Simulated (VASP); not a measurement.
**AlGaN$_{2}$: geometry relaxation (part 5 of 5)**

AlGaN$_{2}$ (interface cell, 16 atoms in the cell); Kohn-Sham DFT of a periodic cell, LDA, VASP PAW LDA potentials, recommended, no spin polarisation (VASP 6.6.1); cutoff 220 eV, 3×2×1 k-mesh, Gaussian smearing of 0.05 eV. 

Geometry of the input (Å; fractional positions):
```
3.1378  0.0000  0.0000
0.0000  4.4375  0.0000
-0.0000  0.0000  12.5552
Al 0.0000  0.0000  0.0000
Al 0.5000  0.5000  0.1207
Al -0.0000  0.0000  0.2414
Al 0.5000  0.5000  0.3621
N  -0.0000  0.2500  0.1207
N  0.5000  0.7500  -0.0000
N  -0.0000  0.2500  0.3621
N  0.5000  0.7500  0.2414
N  -0.0000  0.2500  0.6121
N  0.5000  0.7500  0.4828
N  -0.0000  0.2500  0.8707
N  0.5000  0.7500  0.7414
Ga -0.0000  0.0000  0.4828
Ga 0.5000  0.5000  0.6121
Ga -0.0000  0.0000  0.7414
Ga 0.5000  0.5000  0.8707
```

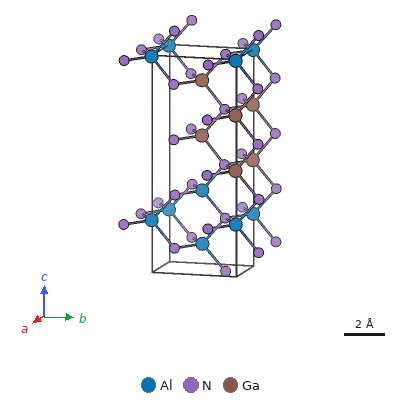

*The geometry at step 14, counting from 0 (ball-and-stick view of the cell of the calculation, seen slightly off an axis; bonded neighbours outside the cell are drawn too).*

**Parts of OUTCAR, continued**
```
 k-point     2 :       0.3333    0.0000    0.0000
  band No.  band energies     occupation
      1      -9.1717      2.00000
      2      -8.6916      2.00000
      3      -8.5300      2.00000
      4      -8.5240      2.00000
      5      -8.0869      2.00000
      6      -7.7851      2.00000
      7      -7.1699      2.00000
      8      -6.7180      2.00000
      9      -6.5967      2.00000
     10      -6.5844      2.00000
     11      -6.5781      2.00000
     12      -6.5672      2.00000
     13      -6.4771      2.00000
     14      -6.4625      2.00000
     15      -6.4352      2.00000
     16      -6.4324      2.00000
     17      -6.3395      2.00000
     18      -6.3256      2.00000
     19      -6.2887      2.00000
     20      -6.2878      2.00000
     21      -6.2073      2.00000
     22      -6.1928      2.00000
     23      -6.1456      2.00000
     24      -6.1007      2.00000
     25      -5.6181      2.00000
     26      -5.1999      2.00000
     27      -4.6207      2.00000
     28      -4.4280      2.00000
     29       0.4621      2.00000
     30       0.8075      2.00000
     31       1.2136      2.00000
     32       1.6300      2.00000
     33       1.7726      2.00000
     34       1.9076      2.00000
     35       2.5914      2.00000
     36       2.5938      2.00000
     37       2.7400      2.00000
     38       2.8444      2.00000
     39       2.8751      2.00000
     40       3.6464      2.00000
     41       3.6582      2.00000
     42       3.9630      2.00000
     43       3.9835      2.00000
     44       4.1729      2.00000
     45       4.1794      2.00000
     46       4.5803      2.00000
     47       4.7278      2.00000
     48       4.8306      2.00000
     49       5.1362      2.00000
     50       5.1543      2.00000
     51       6.1887      2.00000
     52       7.2406      2.00000
     53      10.6431      0.00000
     54      10.6623      0.00000
     55      12.1651      0.00000
     56      12.1962      0.00000
     57      12.7735      0.00000
     58      12.9529      0.00000
     59      13.4301      0.00000
     60      13.8147      0.00000
     61      14.7654      0.00000
     62      14.9978      0.00000
     63      15.7174      0.00000
     64      15.9478      0.00000

 k-point     3 :       0.0000    0.5000    0.0000
  band No.  band energies     occupation
      1      -9.0999      2.00000
      2      -9.0986      2.00000
      3      -8.7364      2.00000
      4      -8.7355      2.00000
      5      -8.2577      2.00000
      6      -8.2575      2.00000
      7      -7.4680      2.00000
      8      -7.4671      2.00000
      9      -6.5998      2.00000
     10      -6.5992      2.00000
     11      -6.5802      2.00000
     12      -6.5800      2.00000
     13      -6.5413      2.00000
     14      -6.5412      2.00000
     15      -6.5056      2.00000
     16      -6.5052      2.00000
     17      -6.3386      2.00000
     18      -6.3379      2.00000
     19      -6.3024      2.00000
     20      -6.3022      2.00000
     21      -6.2510      2.00000
     22      -6.2508      2.00000
     23      -6.1971      2.00000
     24      -6.1969      2.00000
     25      -6.0437      2.00000
     26      -6.0436      2.00000
     27      -5.1907      2.00000
     28      -5.1905      2.00000
     29      -0.3291      2.00000
     30      -0.3287      2.00000
     31       1.9230      2.00000
     32       1.9246      2.00000
     33       1.9840      2.00000
     34       1.9857      2.00000
     35       3.2709      2.00000
     36       3.2713      2.00000
     37       4.7280      2.00000
     38       4.7291      2.00000
     39       5.2180      2.00000
     40       5.2192      2.00000
     41       5.2626      2.00000
     42       5.2631      2.00000
     43       5.4197      2.00000
     44       5.4205      2.00000
     45       5.4267      2.00000
     46       5.4275      2.00000
     47       5.8619      2.00000
     48       5.8624      2.00000
     49       5.8796      2.00000
     50       5.8804      2.00000
     51       6.3573      2.00000
     52       6.3576      2.00000
     53      11.8370      0.00000
     54      11.8372      0.00000
     55      12.2822      0.00000
     56      12.2836      0.00000
     57      12.8802      0.00000
     58      12.8832      0.00000
     59      13.3937      0.00000
     60      13.3948      0.00000
     61      15.6834      0.00000
     62      15.6891      0.00000
     63      15.8261      0.00000
     64      15.8298      0.00000

 k-point     4 :       0.3333    0.5000    0.0000
  band No.  band energies     occupation
      1      -8.8174      2.00000
      2      -8.8161      2.00000
      3      -8.4785      2.00000
      4      -8.4776      2.00000
      5      -7.8450      2.00000
      6      -7.8449      2.00000
      7      -7.0180      2.00000
      8      -7.0173      2.00000
      9      -6.6078      2.00000
     10      -6.6075      2.00000
     11      -6.5516      2.00000
     12      -6.5513      2.00000
     13      -6.5146      2.00000
     14      -6.5142      2.00000
     15      -6.3966      2.00000
     16      -6.3964      2.00000
     17      -6.3159      2.00000
     18      -6.3155      2.00000
     19      -6.2768      2.00000
     20      -6.2766      2.00000
     21      -6.2250      2.00000
     22      -6.2249      2.00000
     23      -5.9611      2.00000
     24      -5.9603      2.00000
     25      -5.4098      2.00000
     26      -5.4094      2.00000
     27      -4.6540      2.00000
     28      -4.6538      2.00000
     29       0.0885      2.00000
     30       0.0887      2.00000
     31       0.5243      2.00000
     32       0.5248      2.00000
     33       0.9817      2.00000
     34       0.9827      2.00000
     35       1.3101      2.00000
     36       1.3107      2.00000
     37       3.1372      2.00000
     38       3.1375      2.00000
     39       3.7873      2.00000
     40       3.7879      2.00000
     41       3.8881      2.00000
     42       3.8892      2.00000
     43       4.3562      2.00000
     44       4.3563      2.00000
     45       5.4388      2.00000
     46       5.4390      2.00000
     47       5.6276      2.00000
     48       5.6282      2.00000
     49       5.7741      2.00000
     50       5.7749      2.00000
     51       6.7257      2.00000
     52       6.7262      2.00000
     53      12.8886      0.00000
     54      12.8895      0.00000
     55      13.5800      0.00000
     56      13.5813      0.00000
     57      14.1392      0.00000
     58      14.1442      0.00000
     59      14.2303      0.00000
     60      14.2342      0.00000
     61      14.9510      0.00000
     62      14.9524      0.00000
     63      15.2644      0.00000
     64      15.2662      0.00000

------------------------ aborting loop because EDIFF is reached ----------------------------------------

  FORCE on cell =-STRESS in cart. coord.  units (eV):
  Direction    XX          YY          ZZ          XY          YZ          ZX
  --------------------------------------------------------------------------------------
  -------------------------------------------------------------------------------------
  Total      -65.6510449    -56.7185690     -0.0677555      0.0000000     -0.0060682      0.0000000
  in kB     -675.7936784   -583.8452450     -0.6974561      0.0000000     -0.0624640      0.0000000
  external PRESSURE =    -420.1121265 kB  Pullay stress =       0.0000000 kB

 VOLUME and BASIS-vectors are now :
 -----------------------------------------------------------------------------
  energy-cutoff  :      220.00
  volume of cell :      155.65
      direct lattice vectors                 reciprocal lattice vectors
     3.137782219  0.000000000  0.000000000     0.318696433  0.000000000  0.000000000
     0.000000000  4.437494170  0.000000000     0.000000000  0.225352409  0.000000000
     0.000000000  0.000000000 11.178344941     0.000000000  0.000000000  0.089458682

 POSITION                                       TOTAL-FORCE (eV/Angst)
 -----------------------------------------------------------------------------------
      0.00000      4.40448     11.12164         0.000000      0.001797      0.000077
      1.56889      2.19769      1.31162         0.000000     -0.002547      0.002733
      0.00000      4.41563      2.68726         0.000000      0.008188      0.003287
      1.56889      2.18508      4.05593         0.000000      0.005158     -0.000856
      0.00000      1.18285      1.30649         0.000000     -0.001223     -0.002491
      1.56889      3.41591     11.13111         0.000000     -0.004137      0.002348
      0.00000      1.19647      4.04606         0.000000      0.002089      0.002781
      1.56889      3.40130      2.69309         0.000000     -0.002549     -0.004828
      0.00000      1.12430      6.88397         0.000000     -0.003305     -0.012143
      1.56889      3.33860      5.44570         0.000000      0.002520      0.007243
      0.00000      1.11963      9.73142         0.000000      0.003097      0.000122
      1.56889      3.34254      8.29473         0.000000      0.001718     -0.000513
      0.00000      4.37940      5.44906         0.000000     -0.006701     -0.000469
      1.56889      2.14664      6.87476         0.000000     -0.002909      0.002492
      0.00000      4.36455      8.30292         0.000000      0.001229     -0.002147
      1.56889      2.15989      9.72903         0.000000     -0.002425      0.002364
 -----------------------------------------------------------------------------------
    total drift:                                0.000000     -0.003617      0.002060

  FREE ENERGIE OF THE ION-ELECTRON SYSTEM (eV)
  ---------------------------------------------------
  free  energy   TOTEN  =      -124.0717472350 eV

  energy  without entropy=     -124.0717472350  energy(sigma->0) =     -124.07174724

 reached required accuracy - stopping structural energy minimisation
```

**CONTCAR**
```
AlGaN2
   1.00000000000000
     3.1377822191000000    0.0000000000000000    0.0000000000000000
     0.0000000000000000    4.4374941699999999    0.0000000000000000
     0.0000000000000000    0.0000000000000000   11.1783449414458627
  Al              N               Ga
     4     8     4
Direct
     0.0000000000000000    0.9925602666804292    0.9949270214568394
     0.5000000000000000    0.4952553689362167    0.1173356688495936
     0.0000000000000000    0.9950717375550790    0.2403986180748277
     0.5000000000000000    0.4924120782924543    0.3628383188488422
     0.0000000000000000    0.2665573344757361    0.1168764457919204
     0.5000000000000000    0.7697838930710537    0.9957739952585474
     0.0000000000000000    0.2696269898614352    0.3619555314714669
     0.5000000000000000    0.7664917173016428    0.2409207008496551
     0.0000000000000000    0.2533633207023701    0.6158307121990856
     0.5000000000000000    0.7523606030747985    0.4871651782871497
     0.0000000000000000    0.2523109774642649    0.8705596070172713
     0.5000000000000000    0.7532498661817263    0.7420355215310637
     0.0000000000000000    0.9869079621986018    0.4874655943571681
     0.5000000000000000    0.4837505713022741    0.6150069277584711
     0.0000000000000000    0.9835619639457722    0.7427678490766544
     0.5000000000000000    0.4867353489561447    0.8703460689714543

  0.00000000E+00  0.00000000E+00  0.00000000E+00
  0.00000000E+00  0.00000000E+00  0.00000000E+00
  0.00000000E+00  0.00000000E+00  0.00000000E+00
  0.00000000E+00  0.00000000E+00  0.00000000E+00
  0.00000000E+00  0.00000000E+00  0.00000000E+00
  0.00000000E+00  0.00000000E+00  0.00000000E+00
  0.00000000E+00  0.00000000E+00  0.00000000E+00
  0.00000000E+00  0.00000000E+00  0.00000000E+00
  0.00000000E+00  0.00000000E+00  0.00000000E+00
  0.00000000E+00  0.00000000E+00  0.00000000E+00
  0.00000000E+00  0.00000000E+00  0.00000000E+00
  0.00000000E+00  0.00000000E+00  0.00000000E+00
  0.00000000E+00  0.00000000E+00  0.00000000E+00
  0.00000000E+00  0.00000000E+00  0.00000000E+00
  0.00000000E+00  0.00000000E+00  0.00000000E+00
  0.00000000E+00  0.00000000E+00  0.00000000E+00
```

**Trajectory as extended XYZ (Å, eV, eV/Å), 6 of the 24 frames kept, from step=0 to step=23**
```
16
Lattice="3.1378 0.0000 0.0000 0.0000 4.4375 0.0000 0.0000 0.0000 12.5552" Properties=species:S:1:pos:R:3:forces:R:3 step=0 energy=-118.99197
Al    0.0000    0.0000    0.0000    0.0000  -0.1362  -1.0243
Al    1.5689    2.2187    1.5153    0.0000  -0.3635  -0.2027
Al    0.0000    0.0000    3.0307    0.0000  -0.4148   0.0080
Al    1.5689    2.2187    4.5460    0.0000  -0.3743   0.2116
N     0.0000    1.1094    1.5153    0.0000   0.3864  -0.1070
N     1.5689    3.3281    0.0000    0.0000   0.6168  -0.1650
N     0.0000    1.1094    4.5460    0.0000   1.0449  -0.7141
N     1.5689    3.3281    3.0307    0.0000   0.3698   0.0057
N     0.0000    1.1094    7.6848    0.0000  -0.3437   0.0467
N     1.5689    3.3281    6.0613    0.0000  -0.5339   0.2568
N     0.0000    1.1094   10.9317    0.0000  -0.8082   0.6036
N     1.5689    3.3281    9.3083    0.0000  -0.3150  -0.0019
Ga    0.0000    0.0000    6.0613    0.0000  -0.0908   1.1508
Ga    1.5689    2.2187    7.6848    0.0000   0.3102   0.1729
Ga    0.0000    0.0000    9.3083    0.0000   0.3492  -0.0193
Ga    1.5689    2.2187   10.9317    0.0000   0.3032  -0.2216
16
Lattice="3.1378 0.0000 0.0000 0.0000 4.4375 0.0000 0.0000 0.0000 11.1419" Properties=species:S:1:pos:R:3:forces:R:3 step=5 energy=-123.82206
Al    0.0000    4.3799   11.0800    0.0000   0.4053   0.9550
Al    1.5689    2.1368    1.3284    0.0000   1.2416  -0.1137
Al    0.0000    4.3542    2.6921    0.0000   1.1699  -0.2208
Al    1.5689    2.1353    4.0402    0.0000   1.3594  -0.1535
N     0.0000    1.1935    1.3324    0.0000  -1.2513  -0.5068
N     1.5689    3.4223   11.1239    0.0000  -0.7043  -0.2618
N     0.0000    1.2348    3.9967    0.0000  -1.5954   0.8508
N     1.5689    3.4129    2.6913    0.0000  -1.1062   0.0339
N     0.0000    1.1547    6.8284    0.0000  -0.1892   0.4021
N     1.5689    3.3696    5.4020    0.0000  -0.8250   0.1084
N     0.0000    1.1228    9.7366    0.0000   0.1377  -0.9463
N     1.5689    3.3741    8.2588    0.0000  -0.3743  -0.0020
Ga    0.0000    4.3556    5.4412    0.0000   1.0118  -0.8089
Ga    1.5689    2.1689    6.8315    0.0000   0.1414   0.1388
Ga    0.0000    4.3907    8.2614    0.0000   0.3395   0.2841
Ga    1.5689    2.1690    9.6967    0.0000   0.2391   0.2408
16
Lattice="3.1378 0.0000 0.0000 0.0000 4.4375 0.0000 0.0000 0.0000 11.1652" Properties=species:S:1:pos:R:3:forces:R:3 step=9 energy=-124.05646
Al    0.0000    4.3937   11.1181    0.0000   0.0393  -0.0958
Al    1.5689    2.1746    1.3196    0.0000  -0.0065  -0.0602
Al    0.0000    4.3917    2.6910    0.0000   0.0276  -0.0812
Al    1.5689    2.1727    4.0508    0.0000  -0.0147  -0.0449
N     0.0000    1.1612    1.3178    0.0000   0.1171  -0.0768
N     1.5689    3.4061   11.1385    0.0000   0.0052  -0.2183
N     0.0000    1.1882    4.0328    0.0000   0.0835   0.0587
N     1.5689    3.3834    2.6921    0.0000   0.0445  -0.0137
N     0.0000    1.1479    6.8589    0.0000  -0.1445   0.1199
N     1.5689    3.3475    5.4190    0.0000  -0.0059   0.2200
N     0.0000    1.1268    9.7346    0.0000  -0.0503  -0.1157
N     1.5689    3.3644    8.2807    0.0000  -0.0897   0.0392
Ga    0.0000    4.3851    5.4335    0.0000  -0.0375   0.1433
Ga    1.5689    2.1677    6.8571    0.0000   0.0385   0.0767
Ga    0.0000    4.3922    8.2861    0.0000  -0.0324   0.0544
Ga    1.5689    2.1720    9.7177    0.0000   0.0257  -0.0055
16
Lattice="3.1378 0.0000 0.0000 0.0000 4.4375 0.0000 0.0000 0.0000 11.1763" Properties=species:S:1:pos:R:3:forces:R:3 step=14 energy=-124.06828
Al    0.0000    4.3980   11.1161    0.0000   0.0144   0.0039
Al    1.5689    2.1827    1.3082    0.0000   0.0432   0.0222
Al    0.0000    4.4018    2.6869    0.0000   0.0313   0.0187
Al    1.5689    2.1791    4.0574    0.0000   0.0016   0.0086
N     0.0000    1.1683    1.3055    0.0000   0.0528   0.0263
N     1.5689    3.4099   11.1296    0.0000   0.0243   0.0432
N     0.0000    1.1891    4.0445    0.0000   0.0229  -0.0286
N     1.5689    3.3861    2.6900    0.0000   0.0617  -0.0023
N     0.0000    1.1382    6.8820    0.0000  -0.0120  -0.0157
N     1.5689    3.3424    5.4434    0.0000   0.0073  -0.0381
N     0.0000    1.1262    9.7333    0.0000   0.0075   0.0170
N     1.5689    3.3581    8.2950    0.0000  -0.0151  -0.0054
Ga    0.0000    4.3840    5.4529    0.0000  -0.0233  -0.0208
Ga    1.5689    2.1618    6.8769    0.0000  -0.0738  -0.0138
Ga    0.0000    4.3818    8.3011    0.0000  -0.0867  -0.0078
Ga    1.5689    2.1675    9.7238    0.0000  -0.0561  -0.0075
16
Lattice="3.1378 0.0000 0.0000 0.0000 4.4375 0.0000 0.0000 0.0000 11.1767" Properties=species:S:1:pos:R:3:forces:R:3 step=18 energy=-124.07002
Al    0.0000    4.4023   11.1176    0.0000  -0.0205   0.0221
Al    1.5689    2.1889    1.3108    0.0000   0.0388  -0.0046
Al    0.0000    4.4056    2.6873    0.0000   0.0892  -0.0248
Al    1.5689    2.1823    4.0580    0.0000  -0.0323  -0.0842
N     0.0000    1.1766    1.3060    0.0000  -0.0309   0.0173
N     1.5689    3.4111   11.1298    0.0000   0.0386  -0.0085
N     0.0000    1.1922    4.0430    0.0000   0.0060   0.0468
N     1.5689    3.3943    2.6902    0.0000  -0.0193   0.0393
N     0.0000    1.1331    6.8833    0.0000  -0.0503  -0.0010
N     1.5689    3.3406    5.4421    0.0000   0.0122   0.0785
N     0.0000    1.1245    9.7301    0.0000  -0.0272   0.0385
N     1.5689    3.3529    8.2953    0.0000  -0.0534  -0.0321
Ga    0.0000    4.3814    5.4524    0.0000   0.0239  -0.0531
Ga    1.5689    2.1543    6.8765    0.0000   0.0089  -0.0269
Ga    0.0000    4.3729    8.3034    0.0000  -0.0179  -0.0517
Ga    1.5689    2.1619    9.7240    0.0000   0.0340   0.0444
16
Lattice="3.1378 0.0000 0.0000 0.0000 4.4375 0.0000 0.0000 0.0000 11.1783" Properties=species:S:1:pos:R:3:forces:R:3 step=23 energy=-124.07175
Al    0.0000    4.4045   11.1216    0.0000   0.0018   0.0001
Al    1.5689    2.1977    1.3116    0.0000  -0.0025   0.0027
Al    0.0000    4.4156    2.6873    0.0000   0.0082   0.0033
Al    1.5689    2.1851    4.0559    0.0000   0.0052  -0.0009
N     0.0000    1.1828    1.3065    0.0000  -0.0012  -0.0025
N     1.5689    3.4159   11.1311    0.0000  -0.0041   0.0023
N     0.0000    1.1965    4.0461    0.0000   0.0021   0.0028
N     1.5689    3.4013    2.6931    0.0000  -0.0025  -0.0048
N     0.0000    1.1243    6.8840    0.0000  -0.0033  -0.0121
N     1.5689    3.3386    5.4457    0.0000   0.0025   0.0072
N     0.0000    1.1196    9.7314    0.0000   0.0031   0.0001
N     1.5689    3.3425    8.2947    0.0000   0.0017  -0.0005
Ga    0.0000    4.3794    5.4491    0.0000  -0.0067  -0.0005
Ga    1.5689    2.1466    6.8748    0.0000  -0.0029   0.0025
Ga    0.0000    4.3646    8.3029    0.0000   0.0012  -0.0021
Ga    1.5689    2.1599    9.7290    0.0000  -0.0024   0.0024
```

**Results in brief**

```csv
quantity,value
outcome,converged
electrons treated,104
free energy,−124.0717 eV
gap on the k-point mesh,2.30 eV
final volume,155.65 Å³
largest force (length of the vector) at the end,0.013 eV/Å
wall time,22 s (CPU time 2.8 min)
peak memory,0.13 GiB
```

**Remarks**

The mesh needn't hold the band edges, so the true gap of this method can differ. The k-point mesh may be coarse for a cell of this size, so the results may not be converged. The volume changed by more than 5 % on the plane waves of the start, so the result carries a basis error; a second relaxation from the end is advised.

Hardware: 8 MPI ranks of Intel Xeon 6975P-C (Granite Rapids). The host was shared with other jobs.

Checking the settings:

A setting needs another look in the VASP run above. ENCUT = 220 eV lies below the default cutoff (ENMAX) of the N potential. An incomplete basis shows most in the stress, where it acts as a false pressure (Pulay stress), and so also in a relaxed cell. The usual choice for stresses is about 1.3 times the largest ENMAX.

So the calculation was run again with this line in the INCAR, and nothing else changed:

```
ENCUT = 520
```

|  | first run | second run |
| --- | --- | --- |
| relaxed volume per atom (Å³) | 9.73 | 10.81 |
| relaxed length of the third cell vector (Å) | 11.178 | 12.419 |
| gap on the k mesh (eV) | 2.30 | 2.58 |

With the change the relaxed volume per atom grows by 1.08 Å³ (11 %) and the gap rises by 0.28 eV. As far as this setting goes, the second run's values are the better ones. The other settings and the input cell are as before, and weren't tested. The table's cell vectors are those of the input file, which needn't be the axes named or drawn above. Both runs hold part of the cell fixed (LATTICE_CONSTRAINTS).

Both runs used VASP 6.6.1, the later one in a build with local bug fixes that don't change this comparison. The second took 5.3 min on one core of an Intel Xeon 6975P-C, on a shared host.

The run was started with:

```sh
cat potpaw_LDA.64/Al/POTCAR potpaw_LDA.64/N/POTCAR potpaw_LDA.64/Ga_d/POTCAR > POTCAR
mpirun -np 8 vasp_std > vasp.out
```
